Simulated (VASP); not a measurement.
## Geometry relaxation, with input and output: AlN (part 3 of 3)

AlN (F-43m, 2 atoms in the cell); Kohn-Sham DFT of a periodic cell, PBE, VASP PAW PBE potentials, recommended, no spin polarisation (VASP 6.6.1); cutoff 200 eV, 12×12×12 k-mesh, Gaussian smearing of 0.02 eV. The structure derives from a Materials Project entry.

Geometry of the input (Å; fractional positions):
```
0.0000  2.1840  2.1840
2.1840  0.0000  2.1840
2.1840  2.1840  0.0000
Al 0.0000  0.0000  0.0000
N  0.7500  0.7500  0.7500
```

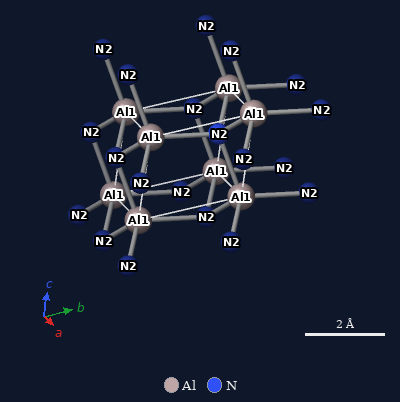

The geometry at step 8, counting from 0 (ball-and-stick view of the cell of the calculation, seen slightly off an axis; neighbours outside the cell are drawn fainter; atoms are numbered from 1 in the order of the input).

### Parts of OUTCAR, continued
```
 -----------------------------------------------------------------------------------
      0.00000      0.00000      0.00000         0.000000      0.000000      0.000000
      3.11172      3.11172      3.11172        -0.000000     -0.000000     -0.000000
 -----------------------------------------------------------------------------------
    total drift:                               -0.000006     -0.000006     -0.000003

  FREE ENERGIE OF THE ION-ELECTRON SYSTEM (eV)
  ---------------------------------------------------
  free  energy   TOTEN  =       -15.8753288470 eV

  energy  without entropy=      -15.8753288470  energy(sigma->0) =      -15.87532885

[... ionic steps 4 to 13 ...]

--------------------------------------- Ionic step       14  -------------------------------------------

 number of electron       8.0000003 magnetization

------------------------ aborting loop because EDIFF is reached ----------------------------------------

  FORCE on cell =-STRESS in cart. coord.  units (eV):
  Direction    XX          YY          ZZ          XY          YZ          ZX
  --------------------------------------------------------------------------------------
  -------------------------------------------------------------------------------------
  Total       -0.0772370     -0.0772370     -0.0772370      0.0000000      0.0000000      0.0000000
  in kB       -7.2037975     -7.2037975     -7.2037975      0.0000000      0.0000000      0.0000000
  external PRESSURE =      -7.2037975 kB  Pullay stress =       0.0000000 kB

 VOLUME and BASIS-vectors are now :
 -----------------------------------------------------------------------------
  energy-cutoff  :      200.00
  volume of cell :       17.18
      direct lattice vectors                 reciprocal lattice vectors
     0.000000000  2.047928380  2.047928380    -0.244149163  0.244149163  0.244149163
     2.047928380  0.000000000  2.047928380     0.244149163 -0.244149163  0.244149163
     2.047928380  2.047928380  0.000000000     0.244149163  0.244149163 -0.244149163

 POSITION                                       TOTAL-FORCE (eV/Angst)
 -----------------------------------------------------------------------------------
      0.00000      0.00000      0.00000         0.000000      0.000000     -0.000000
      3.07189      3.07189      3.07189        -0.000000     -0.000000      0.000000
 -----------------------------------------------------------------------------------
    total drift:                               -0.000005     -0.000005     -0.000004

  FREE ENERGIE OF THE ION-ELECTRON SYSTEM (eV)
  ---------------------------------------------------
  free  energy   TOTEN  =       -15.9155407421 eV

  energy  without entropy=      -15.9155407421  energy(sigma->0) =      -15.91554074

--------------------------------------- Ionic step       15  -------------------------------------------

 number of electron       8.0000002 magnetization

------------------------ aborting loop because EDIFF is reached ----------------------------------------

  FORCE on cell =-STRESS in cart. coord.  units (eV):
  Direction    XX          YY          ZZ          XY          YZ          ZX
  --------------------------------------------------------------------------------------
  -------------------------------------------------------------------------------------
  Total       -0.0112206     -0.0112206     -0.0112206      0.0000000      0.0000000      0.0000000
  in kB       -1.0479034     -1.0479034     -1.0479034      0.0000000      0.0000000      0.0000000
  external PRESSURE =      -1.0479034 kB  Pullay stress =       0.0000000 kB

 VOLUME and BASIS-vectors are now :
 -----------------------------------------------------------------------------
  energy-cutoff  :      200.00
  volume of cell :       17.16
      direct lattice vectors                 reciprocal lattice vectors
     0.000000000  2.047036928  2.047036928    -0.244255486  0.244255486  0.244255486
     2.047036928  0.000000000  2.047036928     0.244255486 -0.244255486  0.244255486
     2.047036928  2.047036928  0.000000000     0.244255486  0.244255486 -0.244255486

 POSITION                                       TOTAL-FORCE (eV/Angst)
 -----------------------------------------------------------------------------------
      0.00000      0.00000      0.00000         0.000000      0.000000      0.000000
      3.07056      3.07056      3.07056        -0.000000     -0.000000     -0.000000
 -----------------------------------------------------------------------------------
    total drift:                               -0.000005     -0.000005     -0.000004

  FREE ENERGIE OF THE ION-ELECTRON SYSTEM (eV)
  ---------------------------------------------------
  free  energy   TOTEN  =       -15.9155998346 eV

  energy  without entropy=      -15.9155998346  energy(sigma->0) =      -15.91559983

--------------------------------------- Ionic step       16  -------------------------------------------

 number of electron       8.0000002 magnetization

 Free energy of the ion-electron system (eV)
  ---------------------------------------------------
  ext. energy  EPLUGINS =         0.00000000
  ---------------------------------------------------
  free energy    TOTEN  =       -15.91560117 eV

  energy without entropy =      -15.91560117  energy(sigma->0) =      -15.91560117

 E-fermi :   8.1892     XC(G=0): -11.8393

 val. band max:        8.0816772005   @ k =   0.0000   0.0000   0.0000
 cond. band min:      11.3787409185   @ k =   0.5000   0.5000   0.0000
 fundamental gap:      3.2970637180
 Fermi energy:         8.1891904524

 k-point     1 :       0.0000    0.0000    0.0000
  band No.  band energies     occupation
      1      -8.5163      2.00000
      2       8.0817      2.00000
      3       8.0817      2.00000
      4       8.0817      2.00000
      5      13.6889      0.00000
      6      22.6226      0.00000
      7      22.6226      0.00000
      8      22.6226      0.00000

 k-point     2 :       0.0833    0.0000    0.0000
  band No.  band energies     occupation
      1      -8.3929      2.00000
      2       7.4564      2.00000
      3       8.0493      2.00000
      4       8.0493      2.00000
      5      14.1887      0.00000
      6      22.3430      0.00000
      7      22.7499      0.00000
      8      22.7499      0.00000

 k-point     3 :       0.1667    0.0000    0.0000
  band No.  band energies     occupation
      1      -8.0257      2.00000
      2       6.0440      2.00000
      3       8.0303      2.00000
      4       8.0303      2.00000
      5      15.2137      0.00000
      6      21.7156      0.00000
      7      22.7518      0.00000
      8      22.7518      0.00000

 k-point     4 :       0.2500    0.0000    0.0000
  band No.  band energies     occupation
      1      -7.4705      2.00000
      2       4.3711      2.00000
      3       7.8000      2.00000
      4       7.8000      2.00000
      5      16.0802      0.00000
      6      20.9270      0.00000
      7      21.9981      0.00000
      8      21.9981      0.00000

 k-point     5 :       0.3333    0.0000    0.0000
  band No.  band energies     occupation
      1      -6.8054      2.00000
      2       2.8578      2.00000
      3       7.5770      2.00000
      4       7.5770      2.00000
      5      16.6543      0.00000
      6      20.1902      0.00000
      7      21.1684      0.00000
      8      21.1684      0.00000

 [... the levels of 18 k-points are left out ...]

 k-point    24 :      -0.4167    0.1667    0.0000
  band No.  band energies     occupation
      1      -5.7168      2.00000
      2       1.9140      2.00000
      3       6.0911      2.00000
      4       7.3194      2.00000
      5      16.6021      0.00000
      6      18.5666      0.00000
      7      21.4889      0.00000
      8      22.7436      0.00000

 [... further k-points ...]

------------------------ aborting loop because EDIFF is reached ----------------------------------------

  FORCE on cell =-STRESS in cart. coord.  units (eV):
  Direction    XX          YY          ZZ          XY          YZ          ZX
  --------------------------------------------------------------------------------------
  -------------------------------------------------------------------------------------
  Total       -0.0000192     -0.0000192     -0.0000192     -0.0000000      0.0000000     -0.0000000
  in kB       -0.0017958     -0.0017958     -0.0017958     -0.0000000      0.0000000     -0.0000000
  external PRESSURE =      -0.0017958 kB  Pullay stress =       0.0000000 kB

 VOLUME and BASIS-vectors are now :
 -----------------------------------------------------------------------------
  energy-cutoff  :      200.00
  volume of cell :       17.15
      direct lattice vectors                 reciprocal lattice vectors
     0.000000000  2.046885410  2.046885410    -0.244273567  0.244273567  0.244273567
     2.046885410  0.000000000  2.046885410     0.244273567 -0.244273567  0.244273567
     2.046885410  2.046885410  0.000000000     0.244273567  0.244273567 -0.244273567

 POSITION                                       TOTAL-FORCE (eV/Angst)
 -----------------------------------------------------------------------------------
      0.00000      0.00000      0.00000        -0.000000     -0.000000     -0.000000
      3.07033      3.07033      3.07033         0.000000      0.000000      0.000000
 -----------------------------------------------------------------------------------
    total drift:                               -0.000005     -0.000005     -0.000004

  FREE ENERGIE OF THE ION-ELECTRON SYSTEM (eV)
  ---------------------------------------------------
  free  energy   TOTEN  =       -15.9156011742 eV

  energy  without entropy=      -15.9156011742  energy(sigma->0) =      -15.91560117

 reached required accuracy - stopping structural energy minimisation
```

### CONTCAR
```
AlN
   1.00000000000000
     0.0000000000000000    2.0468854102587208    2.0468854102587208
     2.0468854102587208    0.0000000000000000    2.0468854102587208
     2.0468854102587208    2.0468854102587208    0.0000000000000000
  Al              N
     1     1
Direct
     0.0000000000000000    0.0000000000000000    0.0000000000000000
     0.7500000000000000    0.7500000000000000    0.7500000000000000

  0.00000000E+00  0.00000000E+00  0.00000000E+00
  0.00000000E+00  0.00000000E+00  0.00000000E+00
```

### Trajectory as extended XYZ (Å, eV, eV/Å), 16 frames, from step=0 to step=15
```
2
Lattice="0.0000 2.1840 2.1840 2.1840 0.0000 2.1840 2.1840 2.1840 0.0000" Properties=species:S:1:pos:R:3:forces:R:3 step=0 energy=-15.02428
Al    0.0000    0.0000    0.0000    0.0000   0.0000   0.0000
N     3.2760    3.2760    3.2760    0.0000   0.0000   0.0000
2
Lattice="0.0000 1.7189 1.7189 1.7189 -0.0000 1.7189 1.7189 1.7189 0.0000" Properties=species:S:1:pos:R:3:forces:R:3 step=1 energy=-7.50731
Al    3.4378    1.7189    1.7189    0.0000   0.0000   0.0000
N     2.5783    2.5783    2.5783    0.0000   0.0000   0.0000
2
Lattice="0.0000 2.0745 2.0745 2.0745 -0.0000 2.0745 2.0745 2.0745 0.0000" Properties=species:S:1:pos:R:3:forces:R:3 step=2 energy=-15.87533
Al    0.0000    0.0000    0.0000    0.0000   0.0000   0.0000
N     3.1117    3.1117    3.1117    0.0000   0.0000   0.0000
2
Lattice="0.0000 2.0555 2.0555 2.0555 -0.0000 2.0555 2.0555 2.0555 0.0000" Properties=species:S:1:pos:R:3:forces:R:3 step=3 energy=-15.91163
Al    4.1109    2.0555    2.0555    0.0000   0.0000   0.0000
N     3.0832    3.0832    3.0832    0.0000   0.0000   0.0000
2
Lattice="0.0000 2.0468 2.0468 2.0468 -0.0000 2.0468 2.0468 2.0468 0.0000" Properties=species:S:1:pos:R:3:forces:R:3 step=4 energy=-15.91560
Al    0.0000    0.0000    0.0000    0.0000   0.0000   0.0000
N     3.0702    3.0702    3.0702    0.0000   0.0000   0.0000
2
Lattice="0.0000 2.0495 2.0495 2.0495 -0.0000 2.0495 2.0495 2.0495 0.0000" Properties=species:S:1:pos:R:3:forces:R:3 step=5 energy=-15.91521
Al    0.0000    0.0000    0.0000    0.0000   0.0000   0.0000
N     3.0743    3.0743    3.0743    0.0000   0.0000   0.0000
2
Lattice="0.0000 2.0494 2.0494 2.0494 0.0000 2.0494 2.0494 2.0494 0.0000" Properties=species:S:1:pos:R:3:forces:R:3 step=6 energy=-15.91527
Al    4.0987    2.0494    2.0494    0.0000   0.0000   0.0000
N     3.0740    3.0740    3.0740    0.0000   0.0000   0.0000
2
Lattice="0.0000 2.0488 2.0488 2.0488 0.0000 2.0488 2.0488 2.0488 0.0000" Properties=species:S:1:pos:R:3:forces:R:3 step=7 energy=-15.91540
Al    0.0000    0.0000    0.0000    0.0000   0.0000   0.0000
N     3.0732    3.0732    3.0732    0.0000   0.0000   0.0000
2
Lattice="0.0000 2.0488 2.0488 2.0488 0.0000 2.0488 2.0488 2.0488 0.0000" Properties=species:S:1:pos:R:3:forces:R:3 step=8 energy=-15.91540
Al    0.0000    0.0000    0.0000    0.0000   0.0000   0.0000
N     3.0732    3.0732    3.0732    0.0000   0.0000   0.0000
2
Lattice="0.0000 2.0488 2.0488 2.0488 0.0000 2.0488 2.0488 2.0488 0.0000" Properties=species:S:1:pos:R:3:forces:R:3 step=9 energy=-15.91541
Al    0.0000    0.0000    0.0000    0.0000   0.0000   0.0000
N     3.0731    3.0731    3.0731    0.0000   0.0000   0.0000
2
Lattice="0.0000 2.0487 2.0487 2.0487 0.0000 2.0487 2.0487 2.0487 0.0000" Properties=species:S:1:pos:R:3:forces:R:3 step=10 energy=-15.91542
Al    0.0000    0.0000    0.0000    0.0000   0.0000   0.0000
N     3.0731    3.0731    3.0731    0.0000   0.0000   0.0000
2
Lattice="0.0000 2.0486 2.0486 2.0486 0.0000 2.0486 2.0486 2.0486 0.0000" Properties=species:S:1:pos:R:3:forces:R:3 step=11 energy=-15.91544
Al    0.0000    0.0000    0.0000    0.0000   0.0000   0.0000
N     3.0729    3.0729    3.0729    0.0000   0.0000   0.0000
2
Lattice="0.0000 2.0484 2.0484 2.0484 0.0000 2.0484 2.0484 2.0484 0.0000" Properties=species:S:1:pos:R:3:forces:R:3 step=12 energy=-15.91548
Al    0.0000    0.0000    0.0000    0.0000   0.0000   0.0000
N     3.0726    3.0726    3.0726    0.0000   0.0000   0.0000
2
Lattice="0.0000 2.0479 2.0479 2.0479 0.0000 2.0479 2.0479 2.0479 0.0000" Properties=species:S:1:pos:R:3:forces:R:3 step=13 energy=-15.91554
Al    0.0000    0.0000    0.0000    0.0000   0.0000   0.0000
N     3.0719    3.0719    3.0719    0.0000   0.0000   0.0000
2
Lattice="0.0000 2.0470 2.0470 2.0470 0.0000 2.0470 2.0470 2.0470 0.0000" Properties=species:S:1:pos:R:3:forces:R:3 step=14 energy=-15.91560
Al    0.0000    0.0000    0.0000    0.0000   0.0000   0.0000
N     3.0706    3.0706    3.0706    0.0000   0.0000   0.0000
2
Lattice="0.0000 2.0469 2.0469 2.0469 0.0000 2.0469 2.0469 2.0469 0.0000" Properties=species:S:1:pos:R:3:forces:R:3 step=15 energy=-15.91560
Al    0.0000    0.0000    0.0000    0.0000   0.0000   0.0000
N     3.0703    3.0703    3.0703    0.0000   0.0000   0.0000
```

### Results in brief

- outcome: converged
- space group (tolerance 0.01 Å): F-43m (216)
- electrons treated: 8
- free energy: −15.9156 eV
- gap on the k-point mesh: 3.30 eV
- pressure: 0.00 GPa
- final volume: 17.15 Å³
- largest force (length of the vector) at the end: under 0.001 eV/Å
- final cell: a = 2.895 Å, b = 2.895 Å, c = 2.895 Å, α = 60.00°, β = 60.00°, γ = 60.00°
- wall time: 13 s
- peak memory: 0.1 GiB

### Remarks

The volume changed by more than 5 % on the plane waves of the start, so the result carries a basis error; a second relaxation from the end is advised.

Hardware: one MPI rank of Intel Xeon Platinum 8488C (Sapphire Rapids). The host was shared with other jobs.

Checking the settings:

A setting needs another look in the VASP run above. ENCUT = 200 eV lies below the default cutoff (ENMAX) of the N potential. An incomplete basis shows most in the stress, where it acts as a false pressure (Pulay stress), and so also in a relaxed cell. The usual choice for stresses is about 1.3 times the largest ENMAX.

So the calculation was run again with this line in the INCAR, and nothing else changed:

```
ENCUT = 520
```

|  | first run | second run |
| --- | --- | --- |
| relaxed volume per atom (Å³) | 8.58 | 10.66 |
| relaxed length of the first cell vector (Å) | 2.895 | 3.112 |
| gap on the k mesh (eV) | 3.30 | 3.31 |

With the change the relaxed volume per atom grows by 2.08 Å³ (24 %). As far as this setting goes, the second run's values are the better ones. The other settings and the input cell are as before, and weren't tested.

Both runs used VASP 6.6.1, the later one in a build with local bug fixes that don't change this comparison. The second took 18 s on one core of an Intel Xeon Platinum 8259CL, on a shared host.

The run was launched with:

```sh
cat potpaw_PBE.64/Al/POTCAR potpaw_PBE.64/N/POTCAR > POTCAR
mpirun -np 1 vasp_std > vasp.out
```
